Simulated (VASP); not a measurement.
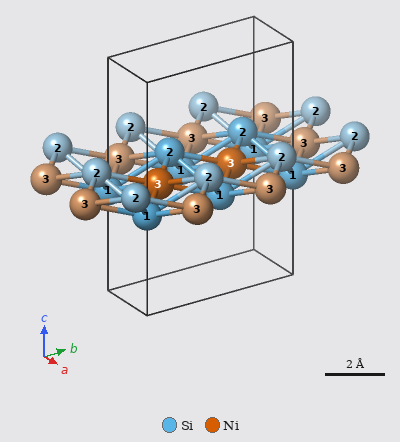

*The structure (ball-and-stick view of the 1 × 2 repeat of the cell, with the vacuum cut short, seen slightly off an axis; neighbours outside the cell are drawn fainter; atoms are numbered from 1 in the order of the input).*

**Workfunction calculation of NiSi$_{2}$**

The run: workfunction calculation of NiSi$_{2}$ (slab, 3 atoms in the cell). Method and program: Kohn-Sham DFT of a periodic cell, PBE, VASP PAW PBE potentials, recommended, no spin polarisation (VASP 6.6.1).

## OSZICAR
```
N       E                     dE             d eps       ncg     rms          rms(c)
DAV:   1     0.689952034154E+02    0.68995E+02   -0.39806E+03   369   0.527E+02
DAV:   2    -0.122286327186E+02   -0.81224E+02   -0.77895E+02   469   0.177E+02
DAV:   3    -0.174102191341E+02   -0.51816E+01   -0.51265E+01   464   0.547E+01
DAV:   4    -0.175192941771E+02   -0.10908E+00   -0.10896E+00   555   0.770E+00
DAV:   5    -0.175221440682E+02   -0.28499E-02   -0.28498E-02   585   0.975E-01    0.149E+01
DAV:   6    -0.219194955313E+02   -0.43974E+01   -0.52786E+01   374   0.141E+02    0.208E+01
DAV:   7    -0.160043531003E+02    0.59151E+01   -0.12307E+01   434   0.788E+01    0.552E+00
DAV:   8    -0.158231867034E+02    0.18117E+00   -0.46992E+00   496   0.379E+01    0.538E+00
DAV:   9    -0.156124919544E+02    0.21069E+00   -0.16482E+00   439   0.232E+01    0.172E+00
DAV:  10    -0.155953317119E+02    0.17160E-01   -0.72764E-02   477   0.398E+00    0.907E-01
DAV:  11    -0.155842259846E+02    0.11106E-01   -0.22676E-02   487   0.251E+00    0.217E-01
DAV:  12    -0.155819854771E+02    0.22405E-02   -0.38381E-03   497   0.535E-01    0.128E-01
DAV:  13    -0.155811265720E+02    0.85891E-03   -0.12934E-03   494   0.468E-01    0.824E-02
DAV:  14    -0.155809651890E+02    0.16138E-03   -0.17040E-03   449   0.237E-01    0.745E-02
DAV:  15    -0.155818136347E+02   -0.84845E-03   -0.28184E-04   452   0.242E-01    0.436E-02
DAV:  16    -0.155819427073E+02   -0.12907E-03   -0.59962E-05   467   0.844E-02    0.205E-02
DAV:  17    -0.155823491971E+02   -0.40649E-03   -0.55677E-05   439   0.433E-02    0.143E-02
DAV:  18    -0.155823997002E+02   -0.50503E-04   -0.23837E-06   475   0.219E-02    0.947E-03
DAV:  19    -0.155825988588E+02   -0.19916E-03   -0.26411E-05   424   0.214E-02    0.489E-03
DAV:  20    -0.155826172002E+02   -0.18341E-04   -0.11174E-06   487   0.135E-02    0.242E-03
DAV:  21    -0.155826371424E+02   -0.19942E-04   -0.12999E-06   429   0.676E-03    0.865E-04
DAV:  22    -0.155826440635E+02   -0.69211E-05   -0.25077E-07   395   0.290E-03    0.106E-03
DAV:  23    -0.155826464393E+02   -0.23758E-05   -0.72757E-08   348   0.285E-03    0.349E-04
DAV:  24    -0.155826468563E+02   -0.41709E-06   -0.12791E-08   365   0.877E-04    0.171E-04
DAV:  25    -0.155826471297E+02   -0.27336E-06   -0.39533E-09   333   0.690E-04    0.808E-05
DAV:  26    -0.155826471473E+02   -0.17643E-07   -0.14604E-09   337   0.371E-04
   1 F= -.15582647E+02 E0= -.15581132E+02  d E =-.454586E-02
```

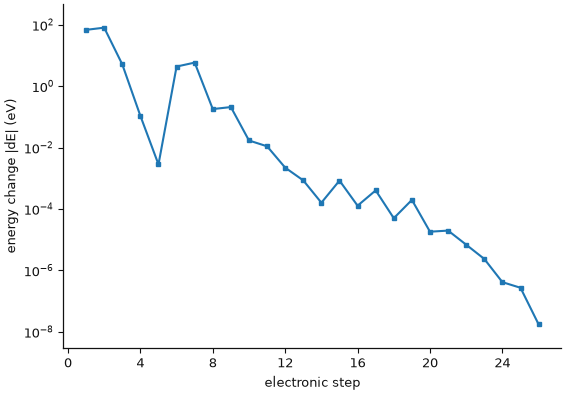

*Convergence of the self-consistent field: energy change |dE| against the electronic step.*

It takes 26 electronic steps. The density is held fixed in the first few steps, and dE rises again when its update begins.

## Parts of OUTCAR
```
PREC = Accurate
   ENCUT = 240
   EDIFF = 1E-7
   ISMEAR = 1
   LREAL = False
   LASPH = True
   NELM = 150
   ISIF = 2
   GGA = PE

 ion  position               nearest neighbor table
   1  0.000  0.000  0.476-   3 2.31   3 2.31   3 2.31   2 2.51   2 2.51   2 2.51
   2  0.333  0.667  0.524-   3 2.31   3 2.31   3 2.31   1 2.51   1 2.51   1 2.51
   3  0.667  0.333  0.500-   1 2.31   1 2.31   1 2.31   2 2.31   2 2.31   2 2.31

  LATTYP: Found a hexagonal cell.
 ALAT       =     3.8668983000
 C/A-ratio  =     6.2992971887

  Lattice vectors:

 A1 = (   3.8668983000,   0.0000000000,   0.0000000000)
 A2 = (  -1.9334491000,   3.3488322000,   0.0000000000)
 A3 = (   0.0000000000,   0.0000000000,  24.3587415900)

Analysis of symmetry for initial positions (statically):
=====================================================================
 Subroutine PRICEL returns:
 Original cell was already a primitive cell.

 Routine SETGRP: Setting up the symmetry group for a
 hexagonal supercell.

 Subroutine GETGRP returns: Found 12 space group operations
 (whereof  6 operations were pure point group operations)
 out of a pool of 24 trial point group operations.

The static configuration has the point symmetry C_3v.
 The point group associated with its full space group is D_3d.

Analysis of symmetry for dynamics (positions and initial velocities):
=====================================================================
 Subroutine PRICEL returns:
 Original cell was already a primitive cell.

 Routine SETGRP: Setting up the symmetry group for a
 hexagonal supercell.

 Subroutine GETGRP returns: Found 12 space group operations
 (whereof  6 operations were pure point group operations)
 out of a pool of 24 trial point group operations.

The dynamic configuration has the point symmetry C_3v.
 The point group associated with its full space group is D_3d.

 Subroutine INISYM returns: Found 12 space group operations
 (whereof  6 operations are pure point group operations),
 and found     1 'primitive' translations

----------------------------------------------------------------------------------------

                                     Primitive cell

  volume of cell :     315.4358

  direct lattice vectors                    reciprocal lattice vectors
     3.866898300  0.000000000  0.000000000     0.258605198  0.149305775  0.000000000
    -1.933449100  3.348832200  0.000000000     0.000000000  0.298611558  0.000000000
     0.000000000  0.000000000 24.358741590     0.000000000  0.000000000  0.041053024

  length of vectors
     3.866898300  3.866898308 24.358741590     0.298611558  0.298611558  0.041053024

  position of ions in fractional coordinates (direct lattice)
     0.000000000  0.000000000  0.476319771
     0.333333000  0.666667000  0.523680229
     0.666667000  0.333333000  0.499997930

  ion indices of the primitive-cell ions
   primitive index   ion index
                 1           1
                 2           2
                 3           3

----------------------------------------------------------------------------------------

 KPOINTS: regular mesh

Automatic generation of k-mesh.
 Grid dimensions read from file:
 generate k-points for:   10   10    1

 Generating k-lattice:

  Cartesian coordinates                     Fractional coordinates (reciprocal lattice)
     0.025860520  0.014930578  0.000000000     0.100000000  0.000000000  0.000000000
     0.000000000  0.029861156  0.000000000     0.000000000  0.100000000  0.000000000
     0.000000000  0.000000000  0.041053024     0.000000000  0.000000000  1.000000000

  Length of vectors
     0.029861156  0.029861156  0.041053024

  Shift w.r.t. Gamma in fractional coordinates (k-lattice)
     0.000000000  0.000000000  0.000000000

 Subroutine IBZKPT returns following result:
 ===========================================

 Found     14 irreducible k-points:

 Following reciprocal coordinates:
            Coordinates               Weight
  0.000000  0.000000  0.000000      1.000000
  0.100000  0.000000  0.000000      6.000000
  0.200000  0.000000  0.000000      6.000000
  0.300000  0.000000  0.000000      6.000000
  0.400000  0.000000  0.000000      6.000000
  0.500000 -0.000000  0.000000      3.000000
  0.100000  0.100000  0.000000      6.000000
  0.200000  0.100000  0.000000     12.000000
  0.300000  0.100000  0.000000     12.000000
  0.400000  0.100000  0.000000     12.000000
  0.200000  0.200000  0.000000      6.000000
  0.300000  0.200000  0.000000     12.000000
  0.400000  0.200000  0.000000      6.000000
  0.300000  0.300000  0.000000      6.000000
   k-points           NKPTS =     14   k-points in BZ     NKDIM =     14   number of bands    NBANDS=     13
   number of dos      NEDOS =    301   number of ions     NIONS =      3
   total plane-waves  NPLWV =  50400
   dimension x,y,z NGX =    20 NGY =   20 NGZ =  126
   dimension x,y,z NGXF=    40 NGYF=   40 NGZF=  252
   ions per type =               2   1
   NGX,Y,Z   is equivalent  to a cutoff of   8.60,  8.60,  8.60 a.u.
   NGXF,Y,Z  is equivalent  to a cutoff of  17.20, 17.20, 17.20 a.u.
 SYSTEM =  unknown system
   PREC   = accura    normal or accurate (medium, high low for compatibility)
   ISTART =      0    job   : 0-new  1-cont  2-samecut
   ICHARG =      2    charge: 1-file 2-atom 10-const
   ISPIN  =      1    spin polarized calculation?
   LNONCOLLINEAR =      F non collinear calculations
   LSORBIT =      F    spin-orbit coupling
   LASPH  =      T    aspherical Exc in radial PAW
   ENCUT  =  240.0 eV  17.64 Ry    4.20 a.u.   4.88  4.88 30.77*2*pi/ulx,y,z
   NELM   =    150;   NELMIN=  2; NELMDL= -5     # of ELM steps
   EDIFF  = 0.1E-06   stopping-criterion for ELM
   LREAL  =      F    real-space projection
   EDIFFG = 0.1E-05   stopping-criterion for IOM
   NSW    =      0    number of steps for IOM
   IBRION =     -1    ionic relax: 0-MD 1-quasi-New 2-CG
   NFREE  =      0    steps in history (QN), initial steepest desc. (CG)
   ISIF   =      2    stress and relaxation
   ISYM   =      2    0-nonsym 1-usesym 2-fastsym
   POTIM  = 0.5000    time-step for ionic-motion
   TEBEG  =    0.0;   TEEND  =   0.0 temperature during run
   PSTRESS=    0.0 pullay stress
   NELECT =      18.0000    total number of electrons
   NUPDOWN=      -1.0000    fix difference up-down
   EMIN   =  10.00;   EMAX   =-10.00  energy-range for DOS
   EFERMI =   0.00;   METHOD = LEGACY
   ISMEAR =     1;   SIGMA  =   0.10  broadening in eV -4-tet -1-fermi 0-gaus
   EFERMI_NEDOS =   21; number of points for ismear=-14 and -15
   IALGO  =     38    algorithm
   IMIX   =      4    mixing-type and parameters
     AMIX     =   0.40;   BMIX     =  1.00
     AMIX_MAG =   1.60;   BMIX_MAG =  1.00
  volume/ion in A,a.u.               =     105.15       709.56
  Fermi-wavevector in a.u.,A,eV,Ry     =   0.630273  1.191043  5.404833  0.397244
  Thomas-Fermi vector in A             =   1.692849
   LORBIT       =      0    0 simple, 1 ext, 2 COOP (PROOUT), +10 PAW based schemes
   GGA     = PE    functional components
   LHFCALC =     F    Hartree Fock is set to
   AEXX    =    0.0000 exact exchange contribution
   IVDW    =     0    specifies the selected vdW correction
   LEPSILON=     F    determine dielectric tensor
   LRPA    =     F    only Hartree local field effects (RPA)
 non-spin polarized calculation
 Methfessel and Paxton  Order N= 1 SIGMA  =   0.10
  energy-cutoff  :      240.00
  volume of cell :      315.44
 maximum number of plane-waves:      2703
 NGX is ok and might be reduce to    20
   NGX =  9   NGY =  9   NGZ = 61

 number of electron      18.0000063 magnetization

 dipolmoment           0.000000      0.000000      0.000194 electrons x Angstroem

 Free energy of the ion-electron system (eV)
  ---------------------------------------------------
  ext. energy  EPLUGINS =         0.00000000
  ---------------------------------------------------
  free energy    TOTEN  =       -15.58264715 eV

  energy without entropy =      -15.57810129  energy(sigma->0) =      -15.58113186

 E-fermi :  -2.6521     XC(G=0):  -2.2162     alpha+bet : -2.0886

 val. band max:       -2.6561723763   @ k =   0.4000   0.1000   0.0000
 cond. band min:      -2.5941434312   @ k =   0.1000   0.0000   0.0000
 fundamental gap:      0.0620289451
 Fermi energy:        -2.6521291591

 k-point     1 :       0.0000    0.0000    0.0000
  band No.  band energies     occupation
      1     -14.4576      2.00000
      2      -7.5142      2.00000
      3      -7.1917      2.00000
      4      -7.1917      2.00000
      5      -5.0479      2.00000
      6      -4.9351      2.00000
      7      -4.9351      2.00000
      8      -1.5144     -0.00000
      9      -1.3494     -0.00000
     10      -1.3494     -0.00000
     11      -0.8212     -0.00000
     12      -0.5608      0.00000
     13      -0.5608      0.00000

 k-point     2 :       0.1000    0.0000    0.0000
  band No.  band energies     occupation
      1     -14.3293      2.00000
      2      -7.7748      2.00000
      3      -7.1284      2.00000
      4      -7.0429      2.00000
      5      -5.0199      2.00000
      6      -4.9486      2.00000
      7      -4.9107      2.00000
      8      -2.5941      0.17846
      9      -2.1922     -0.00000
     10      -1.5166     -0.00000
     11      -0.9834     -0.00000
     12       0.3817      0.00000
     13       0.7970      0.00000

 k-point     3 :       0.2000    0.0000    0.0000
  band No.  band energies     occupation
      1     -13.9490      2.00000
      2      -8.3536      2.00000
      3      -6.9451      2.00000
      4      -6.8221      2.00000
      5      -4.9975      2.00000
      6      -4.9909      2.00000
      7      -4.8083      2.00000
      8      -4.0028      2.00000
      9      -3.2149      2.00000
     10      -1.5918     -0.00000
     11      -0.9558     -0.00000
     12       1.5915      0.00000
     13       1.6145      0.00000

 k-point     4 :       0.3000    0.0000    0.0000
  band No.  band energies     occupation
      1     -13.3321      2.00000
      2      -9.2005      2.00000
      3      -6.6464      2.00000
      4      -6.6398      2.00000
      5      -5.3238      2.00000
      6      -5.0496      2.00000
      7      -4.7150      2.00000
      8      -4.4584      2.00000
      9      -4.1198      2.00000
     10      -1.8989     -0.00000
     11      -0.8522     -0.00000
     12       1.0441      0.00000
     13       2.5192      0.00000

 k-point     5 :       0.4000    0.0000    0.0000
  band No.  band energies     occupation
      1     -12.5199      2.00000
      2     -10.2294      2.00000
      3      -6.6464      2.00000
      4      -6.2171      2.00000
      5      -5.7031      2.00000
      6      -5.1720      2.00000
      7      -4.8246      2.00000
      8      -4.6537      2.00000
      9      -4.0888      2.00000
     10      -2.4669     -0.02499
     11      -0.6958     -0.00000
     12       0.4919      0.00000
     13       2.8235      0.00000

 [... the levels of 8 k-points are left out ...]

 k-point    14 :       0.3000    0.3000    0.0000
  band No.  band energies     occupation
      1     -11.4286      2.00000
      2     -10.6741      2.00000
      3      -8.3097      2.00000
      4      -6.0851      2.00000
      5      -5.8853      2.00000
      6      -5.3461      2.00000
      7      -5.2257      2.00000
      8      -4.5720      2.00000
      9      -2.8361      2.02590
     10      -2.3831     -0.00095
     11      -1.2338     -0.00000
     12       2.2329      0.00000
     13       2.9142      0.00000

------------------------ aborting loop because EDIFF is reached ----------------------------------------

  FORCE on cell =-STRESS in cart. coord.  units (eV):
  Direction    XX          YY          ZZ          XY          YZ          ZX
  --------------------------------------------------------------------------------------
  -------------------------------------------------------------------------------------
  Total       -2.0994139     -2.0994139     -1.5931666     -0.0000000      0.0000000     -0.0000000
  in kB      -10.6634482    -10.6634485     -8.0920915     -0.0000002      0.0000000     -0.0000000
  external PRESSURE =      -9.8063294 kB  Pullay stress =       0.0000000 kB

 VOLUME and BASIS-vectors are now :
 -----------------------------------------------------------------------------
  energy-cutoff  :      240.00
  volume of cell :      315.44
      direct lattice vectors                 reciprocal lattice vectors
     3.866898300  0.000000000  0.000000000     0.258605198  0.149305775  0.000000000
    -1.933449100  3.348832200  0.000000000     0.000000000  0.298611558  0.000000000
     0.000000000  0.000000000 24.358741590     0.000000000  0.000000000  0.041053024

 POSITION                                       TOTAL-FORCE (eV/Angst)
 -----------------------------------------------------------------------------------
      0.00000      0.00000     11.60255        -0.000000      0.000000      0.007221
     -0.00000      2.23256     12.75619         0.000000     -0.000000     -0.007221
      1.93345      1.11628     12.17932         0.000000      0.000000     -0.000000
 -----------------------------------------------------------------------------------
    total drift:                               -0.000275      0.000157      0.022596

  FREE ENERGIE OF THE ION-ELECTRON SYSTEM (eV)
  ---------------------------------------------------
  free  energy   TOTEN  =       -15.5826471473 eV

  energy  without entropy=      -15.5781012896  energy(sigma->0) =      -15.58113186

 vacuum level on the upper side and lower side of the slab         1.816         1.813
```

## CONTCAR
```
Si2Ni
   1.00000000000000
     3.8668982999999999    0.0000000000000000    0.0000000000000000
    -1.9334491000000000    3.3488321999999999    0.0000000000000000
     0.0000000000000000    0.0000000000000000   24.3587415900000011
  Si              Ni
     2     1
Direct
     0.0000000000000000    0.0000000000000000    0.4763197712450875
     0.3333330000000032    0.6666669999999968    0.5236802287549125
     0.6666669999999968    0.3333330000000032    0.4999979299999993

  0.00000000E+00  0.00000000E+00  0.00000000E+00
  0.00000000E+00  0.00000000E+00  0.00000000E+00
  0.00000000E+00  0.00000000E+00  0.00000000E+00
```

The run was set up as follows.

## INCAR
```
PREC = Accurate
ENCUT = 240
EDIFF = 1E-7
ISMEAR = 1
SIGMA = 0.1
LREAL = False
LASPH = True
NELM = 150
ALGO = Normal
ISIF = 2
LWAVE = False
LCHARG = True
LDIPOL = True
IDIPOL = 3
DIPOL = 0.5 0.5 0.500
GGA = PE
LVHAR = True
LVACPOTAV = True
KPAR = 2
```

## KPOINTS
```
regular mesh
0
Gamma
  10 10 1
```

## POSCAR
```
Si2Ni                                   
1.0
    3.8668983000      0.0000000000      0.0000000000
   -1.9334491000      3.3488322000      0.0000000000
    0.0000000000      0.0000000000     24.3587415900
  Si              Ni            
     2     1
Direct
     0.0000000000000000    0.0000000000000000    0.4763197712450867
     0.3333330000000032    0.6666669999999968    0.5236802287549132
     0.6666669999999968    0.3333330000000032    0.4999979299999993
```

Run as:
```bash
cat potpaw_PBE.64/Si/POTCAR potpaw_PBE.64/Ni/POTCAR > POTCAR
mpirun -np 2 vasp_std > vasp.out
```

## Key numbers

- outcome: converged
- electrons treated: 18
- free energy: −15.5826 eV
- Fermi energy of the self-consistent step: −2.652 eV
- gap on the k-point mesh: none (metallic)
- largest force (length of the vector): 0.007 eV/Å
- hardware: 2 threads of Intel Xeon (Granite Rapids), 360 GiB of memory available, shared host
- wall time: 19 s (CPU time 35 s)
- peak memory: 0.19 GiB

## Notes

The run has no spin polarisation, so a magnetic state may lie lower.

Checking the settings:

A setting needs another look in the VASP run above. ENCUT = 240 eV lies below the default cutoff (ENMAX) of the Ni potential. An incomplete basis shows most in the stress, where it acts as a false pressure (Pulay stress), and so also in a relaxed cell. The usual choice for stresses is about 1.3 times the largest ENMAX.

So the calculation was run again with this line in the INCAR, and nothing else changed:

```
ENCUT = 360
```

|  | first run | second run |
| --- | --- | --- |
| pressure (GPa) | -0.98 | -0.24 |
| largest force on an atom (eV/Å) | 0.007 | 0.026 |

With the change the pressure rises by 0.74 GPa. As far as this setting goes, the second run's values are the better ones. The other settings and the input cell are as before, and weren't tested.

Both runs used VASP 6.6.1, the later one in a build with local bug fixes that don't change this comparison. The second took 36 s on one core of an Intel Xeon 6975P-C, on a shared host.
